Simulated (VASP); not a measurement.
# NaCl: excitons from the Bethe-Salpeter equation, part 3 of 4

What does the electron-hole attraction do to the spectrum of NaCl? The cell is of the rock-salt type, one of the forms listed for this formula. The start is a cell from a database of measured crystal structures.

VASP 6.6.1, plane waves and PAW; the level of theory is named at each step.

So far. Step 3 (Empty bands): WAVECAR now holds 104 bands for 16 electrons. Its independent-particle dielectric tensor has xx, yy, zz = 2.8, 2.8, 2.8 on this mesh, which isn't tested for convergence in mesh or bands and lacks local fields. Step 4 (G0W0): GW takes the gap from 5.156 to 7.888 eV. The value holds for 104 bands, ENCUTGW = 100 eV and this mesh, and isn't shown to be converged in them.

The database entry behind the starting cell differs from later determinations by our own check (an axis about 0.4 % short against later determinations), so it need not match the best structure at ambient conditions.

### Step 5. BSE, Tamm-Dancoff

This step: BSE on G0W0 on PBE; plane waves and PAW (Cl_GW, Na_sv_GW) (VASP 6.6.1).

The Bethe-Salpeter equation adds the screened attraction of electron and hole to the quasiparticle pairs; ANTIRES = 0 leaves out the coupling to antiresonant pairs.

File INCAR:

```
SYSTEM = NaCl
PREC = Accurate
ENCUT = 400
ISMEAR = 0
SIGMA = 0.01
LREAL = .FALSE.
GGA = PE
NBANDS = 104
ALGO = BSE
NBANDSO = 3
NBANDSV = 4
OMEGAMAX = 25
NEDOS = 1000
CSHIFT = 0.1
PRECFOCK = Fast
LWAVE = .FALSE.
LCHARG = .FALSE.
ENCUTGW = 100
ANTIRES = 0
```

File POSCAR:

```
NaCl
1.0
    0.0000000000      2.8100000000      2.8100000000
    2.8100000000      0.0000000000      2.8100000000
    2.8100000000      2.8100000000      0.0000000000
Cl Na
1 1
Direct
    0.5000000000      0.5000000000      0.5000000000
    0.0000000000      0.0000000000      0.0000000000
```

File KPOINTS:

```
Automatic mesh
0
Gamma
10 10 10
0 0 0
```

Potentials, in the order of the species: Cl_GW and Na_sv_GW (PBE family, release 64).

The run is started by

```
$ mpirun -np 8 vasp_std
```

The log of the run:

```text
[banner, memory and clock lines left out]
running    8 mpi-ranks, on    1 nodes
 distrk:  each k-point on    8 cores,    1 groups
 distr:  one band on    1 cores,    8 groups

 POSCAR found type information on POSCAR ClNa
 POSCAR found :  2 types and       2 ions
|                                                                             |
|           W    W    AA    RRRRR   N    N  II  N    N   GGGG   !!!           |
|           W    W   A  A   R    R  NN   N  II  NN   N  G    G  !!!           |
|           W    W  A    A  R    R  N N  N  II  N N  N  G       !!!           |
|           W WW W  AAAAAA  RRRRR   N  N N  II  N  N N  G  GGG   !            |
|           WW  WW  A    A  R   R   N   NN  II  N   NN  G    G                |
|           W    W  A    A  R    R  N    N  II  N    N   GGGG   !!!           |
|                                                                             |
|     For optimal performance we recommend to set                             |
|       NCORE = 2 up to number-of-cores-per-socket                            |
|     NCORE specifies how many cores store one orbital (NPAR=cpu/NCORE).      |
|     This setting can greatly improve the performance of VASP for DFT.       |
|     The default, NCORE=1 might be grossly inefficient on modern             |
|     multi-core architectures or massively parallel machines. Do your [...]  |
|     Unfortunately you need to use the default for GW and RPA                |
|     calculations (for HF NCORE is supported but not extensively tested      |
|     yet).                                                                   |
|                                                                             |

|                                                                             |
|           W    W    AA    RRRRR   N    N  II  N    N   GGGG   !!!           |
|           W    W   A  A   R    R  NN   N  II  NN   N  G    G  !!!           |
|           W    W  A    A  R    R  N N  N  II  N N  N  G       !!!           |
|           W WW W  AAAAAA  RRRRR   N  N N  II  N  N N  G  GGG   !            |
|           WW  WW  A    A  R   R   N   NN  II  N   NN  G    G                |
|           W    W  A    A  R    R  N    N  II  N    N   GGGG   !!!           |
|                                                                             |
|     The default for ENCUTGWSOFT is different in this version of VASP.       |
|     please manually set ENCUTGWSOFT =100 in the INCAR file.                 |
|                                                                             |

 LDA part: xc-table for (Slater+PW92), standard interpolation
 found WAVECAR, reading the header
 POSCAR, INCAR and KPOINTS ok, starting setup
 FFT: planning ... GRIDC
 FFT: planning ... GRID_SOFT
 FFT: planning ... GRID
 reading WAVECAR
 the WAVECAR file was read successfully
 initial charge from wavefunction
 available memory per node:     41.91 GB, setting MAXMEM to     42915

 The Fermi energy was updated, please check that it is located mid-gap
 values below the HOMO (VB) or above the LUMO (CB) will cause erroneous energies
 E-fermi :   1.2810

 the WAVEDER file was read successfully
 responsefunction array rank=     120

 min. memory requirement per mpi rank    486.8 MB, per node   3894.5 MB

 Doing            0  frequencies on each core in blocks of            0
 Found all WFULLXXXX.tmp files
 reading now WFULL0001.tmp
 reading now WFULL0002.tmp
 reading now WFULL0003.tmp
 reading now WFULL0004.tmp
 reading now WFULL0005.tmp
 reading now WFULL0006.tmp
 reading now WFULL0007.tmp
 reading now WFULL0008.tmp
 reading now WFULL0009.tmp
 reading now WFULL0010.tmp
 reading now WFULL0011.tmp
 reading now WFULL0012.tmp
 reading now WFULL0013.tmp
 reading now WFULL0014.tmp
 reading now WFULL0015.tmp
 reading now WFULL0016.tmp
 reading now WFULL0017.tmp
 reading now WFULL0018.tmp
 reading now WFULL0019.tmp
 reading now WFULL0020.tmp
 reading now WFULL0021.tmp
 reading now WFULL0022.tmp
 reading now WFULL0023.tmp
 reading now WFULL0024.tmp
 reading now WFULL0025.tmp
 reading now WFULL0026.tmp
 reading now WFULL0027.tmp
 reading now WFULL0028.tmp
 reading now WFULL0029.tmp
 reading now WFULL0030.tmp
 reading now WFULL0031.tmp
 reading now WFULL0032.tmp
 reading now WFULL0033.tmp
 reading now WFULL0034.tmp
 reading now WFULL0035.tmp
 reading now WFULL0036.tmp
 reading now WFULL0037.tmp
 reading now WFULL0038.tmp
 reading now WFULL0039.tmp
 reading now WFULL0040.tmp
 reading now WFULL0041.tmp
 reading now WFULL0042.tmp
 reading now WFULL0043.tmp
 reading now WFULL0044.tmp
 reading now WFULL0045.tmp
 reading now WFULL0046.tmp
 reading now WFULL0047.tmp
 parallelization over k-points
 Using distributed matrix
 Using distributed eigensolver
 allocating two-electron 4 orbital integral table    3    4    3    4
 BSE setting up matrix
 available memory per node:     40.97 GB, setting MAXMEM to     41958
 Calculate matrix elements of the BSE Hamiltonian:
 Workload is divided into blocks of two-electron 4 orbital integrals computed in
  parallel.
 Each block/integral has dimensions  of (   3,   4,   3,   4) orbitals
 Total number of blocks/integrals:               500500
 Number of spins:                                     1
 Number of kpoints:                                1000
 Spin channel:                                        1
  Number of blocks of unoccupied bands:               1
  Number of blocks of occupied bands:                 1
 Number of rows/columns of blocks:                 1000

                                                        Time (sec)
               Integrals                 Ranks       Real         CPU
  [         1 -       8000/    500500]     8         3.95        0.00
  [      8001 -      16000/    500500]     8         7.77        0.00
  [     16001 -      24000/    500500]     8        11.78        0.00
  [     24001 -      32000/    500500]     8        15.24        0.00
  [     32001 -      40000/    500500]     8        18.61        0.00
  [     40001 -      48000/    500500]     8        22.18        0.00
  [     48001 -      56000/    500500]     8        25.76        0.00
  [     56001 -      64000/    500500]     8        29.47        0.00
  [     64001 -      72000/    500500]     8        33.34        0.00
  [     72001 -      80000/    500500]     8        36.97        0.00
  [     80001 -      88000/    500500]     8        40.23        0.00
  [     88001 -      96000/    500500]     8        44.16        0.00
  [     96001 -     104000/    500500]     8        47.97        0.00
  [    104001 -     112000/    500500]     8        51.60        0.00
  [    112001 -     120000/    500500]     8        55.23        0.00
  [    120001 -     128000/    500500]     8        58.77        0.00
  [    128001 -     136000/    500500]     8        62.44        0.00
  [    136001 -     144000/    500500]     8        66.49        0.00
  [    144001 -     152000/    500500]     8        70.50        0.00
  [    152001 -     160000/    500500]     8        74.35        0.00
  [    160001 -     168000/    500500]     8        77.92        0.00
  [    168001 -     176000/    500500]     8        81.42        0.00
  [    176001 -     184000/    500500]     8        85.10        0.00
  [    184001 -     192000/    500500]     8        88.77        0.00
  [    192001 -     200000/    500500]     8        92.11        0.00
  [    200001 -     208000/    500500]     8        95.45        0.00
  [    208001 -     216000/    500500]     8        98.55        0.00
  [    216001 -     224000/    500500]     8       101.67        0.00
  [    224001 -     232000/    500500]     8       104.87        0.00
  [    232001 -     240000/    500500]     8       108.00        0.00
  [    240001 -     248000/    500500]     8       110.86        0.00
  [    248001 -     256000/    500500]     8       113.85        0.00
  [    256001 -     264000/    500500]     8       116.85        0.00
  [    264001 -     272000/    500500]     8       119.81        0.00
  [    272001 -     280000/    500500]     8       122.75        0.00
  [    280001 -     288000/    500500]     8       125.86        0.00
  [    288001 -     296000/    500500]     8       129.20        0.00
  [    296001 -     304000/    500500]     8       132.43        0.00
  [    304001 -     312000/    500500]     8       135.34        0.00
  [    312001 -     320000/    500500]     8       138.25        0.00
  [    320001 -     328000/    500500]     8       141.22        0.00
  [    328001 -     336000/    500500]     8       144.29        0.00
  [    336001 -     344000/    500500]     8       147.21        0.00
  [    344001 -     352000/    500500]     8       150.20        0.00
  [    352001 -     360000/    500500]     8       153.36        0.00
  [    360001 -     368000/    500500]     8       156.63        0.00
  [    368001 -     376000/    500500]     8       159.72        0.00
  [    376001 -     384000/    500500]     8       163.12        0.00
  [    384001 -     392000/    500500]     8       166.08        0.00
  [    392001 -     400000/    500500]     8       169.14        0.00
  [    400001 -     408000/    500500]     8       172.09        0.00
  [    408001 -     416000/    500500]     8       175.34        0.00
  [    416001 -     424000/    500500]     8       178.35        0.00
  [    424001 -     432000/    500500]     8       181.52        0.00
  [    432001 -     440000/    500500]     8       185.04        0.00
  [    440001 -     448000/    500500]     8       188.40        0.00
  [    448001 -     456000/    500500]     8       191.64        0.00
  [    456001 -     464000/    500500]     8       194.96        0.00
  [    464001 -     472000/    500500]     8       198.29        0.00
  [    472001 -     480000/    500500]     8       201.54        0.00
  [    480001 -     488000/    500500]     8       204.73        0.00
  [    488001 -     496000/    500500]     8       208.22        0.00
  [    496001 -     500000/    500500]     8       209.91        0.00
  [    500001 -     500500/    500500]     8       210.28        0.00

 BSE redistributing all elements
 BSE diagonalizing matrix PDSYEVX_ZHEEVX_DESC
 BSE calculating oscillator strength
```

It took 9.2 min on 8 MPI ranks of Intel Xeon 6975P-C (Granite Rapids), shared host; peak memory 11 GiB.

OUTCAR, selected parts (step 5):

```text
   NELECT =      16.0000    total number of electrons

 E-fermi :   1.2810

[... 8 parts as in an earlier step ...]

[... 2 further parts left out ...]
```

Numbers from this step:

```
lowest excitation                     : 7.065 eV
direct gap less the lowest excitation : 0.8236 eV
```

The imaginary dielectric function, xx has structure finer than the step of the table below, so its rows give means over 1 eV, whole bins alone (the curve runs from 0 to 25 eV). Peaks (eV: height): 7.1: 9.35, 8.1: 3.65, 8.9: 4.63, 10.3: 6.62, 11.3: 3.25, 12.8: 3.79.

From 3 filled and 4 empty bands alone, without any pair above OMEGAMAX = 25 eV, so strength is missing wherever others contribute; lines are broadened by CSHIFT, which also makes the tail under the first line. Table of imaginary dielectric function, xx by photon energy; means over each step:

| photon energy (eV) | imaginary dielectric function, xx |
| --- | --- |
| 1 | 0.00331 |
| 2 | 0.00726 |
| 3 | 0.0128 |
| 4 | 0.0225 |
| 5 | 0.0446 |
| 6 | 0.148 |
| 7 | 2.93 |
| 8 | 2.20 |
| 9 | 2.35 |
| 10 | 3.02 |
| 11 | 2.74 |
| 12 | 2.31 |
| 13 | 2.68 |
| 14 | 1.52 |
| 15 | 0.930 |
| 16 | 0.355 |
| 17 | 0.0969 |
| 18 | 0.0308 |
| 19 | 0.0157 |
| 20 | 0.00956 |
| 21 | 0.00717 |
| 22 | 0.00561 |
| 23 | 0.00453 |
| 24 | 0.00373 |

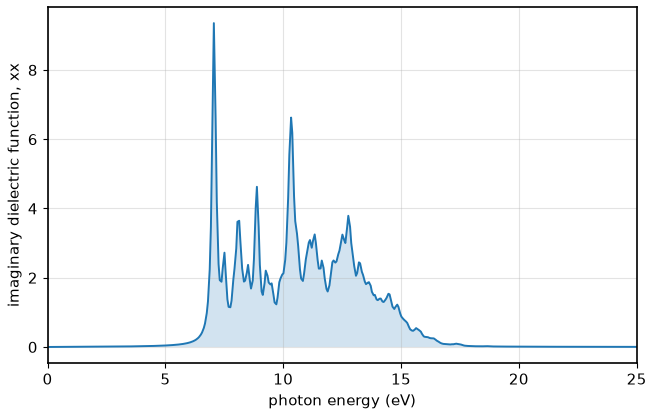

Imaginary dielectric function, xx, plotted against photon energy.

Some of the lowest 40 states alone, with states under 2.5 meV apart joined, scaled to the strongest line shown. Lines of the exciton spectrum (strongest = 100):

| position (eV) | lines merged | oscillator strength |
| --- | --- | --- |
| 7.065 | 3 | 100 |
| 7.498 | 3 | 22 |
| 7.706 | 3 | 0.0 |
| 7.729 | 2 | 0.0 |
| 7.775 | 3 | 0.0 |
| 7.815 | 5 | 0.0 |
| 7.909 | 3 | 10 |
| 7.927 | 3 | 0.0 |
| 7.963 | 7 | 0.0 |
| 8.040 | 3 | 3.7 |
| 8.060 | 1 | 0.0 |

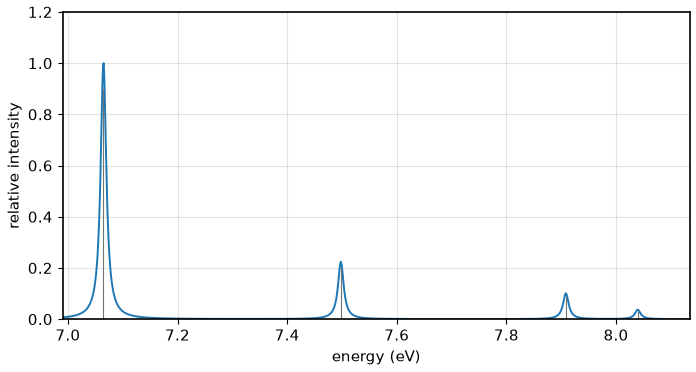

The exciton spectrum, broadened with Lorentzians of width 0.012 eV; bars mark the lines.

The lowest excitation lies at 7.065 eV, -824 meV against the direct gap of these orbitals. No second mesh in this session tests these energies, peaks and heights.

### A fault in the set-up: too few frequencies

This part doesn't show the input or log of the run discussed here.

One setting of the G0W0 run needs a second look, although the log doesn't warn of it: the frequency grid. With NOMEGA = 48 and the range left to VASP, the grid reaches 171 eV, and near 10 eV its points lie 1.50 eV apart. A coarse grid also brings a wide broadening, because the default CSHIFT goes as OMEGAMAX/NOMEGA, and that shifts the quasiparticle levels.

The rerun takes more frequencies, sets the end of the grid's dense part (OMEGAMAX), and fixes CSHIFT so that grid and broadening can be tested one at a time. After a fresh ground state and empty bands, the GW step runs with these changes:

```diff
-NOMEGA = 48
+NOMEGA = 384
+MAXMEM = 1400
+OMEGAMAX = 30
+CSHIFT = 0.2
```

MAXMEM only caps each rank's memory. Started by `mpirun -np 13 vasp_std`, it gives these band edges in OUTCAR:

```text
 k-point   1 :       0.0000    0.0000    0.0000
  band No.  KS-energies  QP-energies   sigma(KS)   V_xc(KS)     V^pw_x(r,r')   Z            occupation Imag(sigma)
    ...
      8      -0.8754      -2.6510     -16.7592     -14.5356     -18.8561       0.7985       2.0000       0.0240
      9       4.2803       5.1917      -7.1051      -8.1647      -4.1364       0.8602       0.0000      -0.0307
```

All runs of the test:

| run | NOMEGA | OMEGAMAX (eV) | CSHIFT (eV) | spacing near 10 eV (eV) | gap (eV) | wall time |
| --- | --- | --- | --- | --- | --- | --- |
| first run | 48 | default | default | 1.50 | 7.888 | 18 min |
| the same again | 48 | default | default | 1.50 | 7.888 | 20 min |
| test | 192 | 30 | 0.4 | 0.29 | 7.846 | 19 min |
| test | 192 | 30 | 0.2 | 0.29 | 7.844 | 18 min |
| rerun | 384 | 30 | 0.2 | 0.15 | 7.843 | 19 min |

Doubling the grid from 192 to 384 points moves the gap by 1 meV. Halving the broadening from 0.4 to 0.2 eV moves it by 2 meV. That leaves about 0.02 eV of doubt from the frequency integration. The first run was on 8 MPI ranks of Intel Xeon 6975P-C (Granite Rapids), shared host. The new runs used another build of VASP 6.6.1, on 13 MPI ranks of AMD EPYC (Zen 4) in a virtual machine, shared host.

The Bethe-Salpeter steps read the quasiparticle levels and the screening, so they were run again on the new ones:

| step | lowest excitation, first (eV) | rerun (eV) | below the direct gap, first (eV) | below it, rerun (eV) | wall time |
| --- | --- | --- | --- | --- | --- |
| BSE, Tamm-Dancoff | 7.065 | 7.023 | 0.824 | 0.819 | 9.2 min → 6.7 min |

The quasiparticle gap on this mesh is 7.84 eV, not 7.89 eV: the first grid put it 0.05 eV too high. The GW correction to the starting gap is +2.69 eV in place of +2.73 eV. Any other number above that rests on the quasiparticle levels is still that of the coarse grid. Convergence in the bands, the response cutoff and the k mesh is a separate matter, which this test doesn't settle.

[end of part 3 of 4]

[Lines on the potential files, build, host, timing and source positions are cut from VASP's logs without a mark.]

[Logs are printed without paths, hosts, clocks, repeated set-up lines and the standing remarks that a program may print on its own settings, such as how far it seeks lower states.]

[Hosts, paths, dates, database ids (printed as entryN), source tags and the programs' standing remarks are cut or masked in the printed files.]

[Pressures printed for these runs are not shown converged in the cutoff: they can be off by several GPa and have the wrong sign.]
